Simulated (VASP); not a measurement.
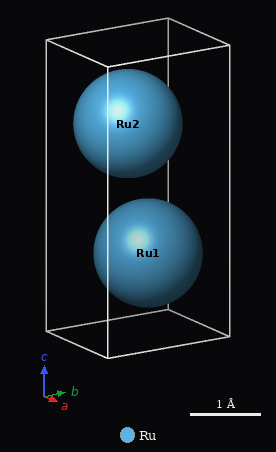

This is the input geometry for a relaxation of crystalline Ru (a generated structure, set up in P6_3/mmc). A spheres-only model of the cell of the calculation, seen slightly off an axis.

The run lets cell and atoms move.

Computed with Kohn-Sham DFT of a periodic cell, PBE, VASP PAW PBE potentials, recommended (VASP 6.6.1).

Input file:
```
  PREC = Accurate
  ENCUT = 230
  EDIFF = 1E-7
  ISMEAR = 1
  SIGMA = 0.1
  LREAL = False
  LASPH = True
  NELM = 120
  ALGO = Normal
  ISIF = 3
  LWAVE = False
  LCHARG = False
  GGA = PE
  IBRION = 2
  NSW = 40
  EDIFFG = -0.005
```

Command:
```bash
cat potpaw_PBE.64/Ru_pv/POTCAR > POTCAR
mpirun -np 1 vasp_std > vasp.out
```

The structure:
```
CELL_PARAMETERS angstrom
2.69000 0.00000 0.00000
-1.34500 2.32961 0.00000
0.00000 0.00000 4.25000
ATOMIC_POSITIONS crystal
Ru 0.33333 0.66667 0.25000
Ru 0.66667 0.33333 0.75000
```

**What does the optimiser find from here?**

The atoms keep their places relative to the cell (all moves are under 0.005 Å). Cell: a = b 2.690 → 2.669 Å (−0.8 %), c 4.250 → 4.225 Å (−0.6 %). Volume −2.1 %. Some distances before and after: Ru1–Ru1 2.690 → 2.669 Å, Ru1–Ru2 2.632 → 2.615 Å. The space group stays P6_3/mmc (No. 194). After 8 geometry steps the energy has fallen by 21.2 meV per cell of the calculation. All forces vanish by symmetry, so only the cell relaxes. Pressure: −11.87 GPa at the start and 0.01 GPa at the end. At step 1 the optimiser overshot: the energy rose above the start, and the next steps came back. It ran on 1 thread of Intel(R) Xeon(R) Platinum 8488C (Sapphire Rapids), with other jobs on the host.

The PBE cell relaxation behind this (2 atoms in its input) took 1.8 min of wall time on one MPI rank of Intel Xeon Platinum 8488C (Sapphire Rapids). The machine was shared with other jobs, which can slow a run.

A closer look at the VASP input:

A setting needs another look in the VASP run above. ENCUT = 230 eV lies below the default cutoff (ENMAX) of the Ru_pv potential. An incomplete basis shows most in the stress, where it acts as a false pressure (Pulay stress), and so also in a relaxed cell. The usual choice for stresses is about 1.3 times the largest ENMAX.

The run was repeated with this line in the INCAR, all else as before:

```
ENCUT = 320
```

|  | first run | second run |
| --- | --- | --- |
| relaxed volume per atom (Å³) | 13.03 | 13.70 |
| relaxed length of the first cell vector (Å) | 2.669 | 2.715 |
| relaxed length of the third cell vector (Å) | 4.225 | 4.292 |

With the change the relaxed volume per atom grows by 0.67 Å³ (5.1 %). As far as this setting goes, the second run's values are the better ones. The other settings and the input cell are as before, and weren't tested.

Both runs used VASP 6.6.1, the later one in a build with local bug fixes that don't change this comparison. The second took 137 s on one core of an Intel Xeon Platinum 8375C, on a shared host.
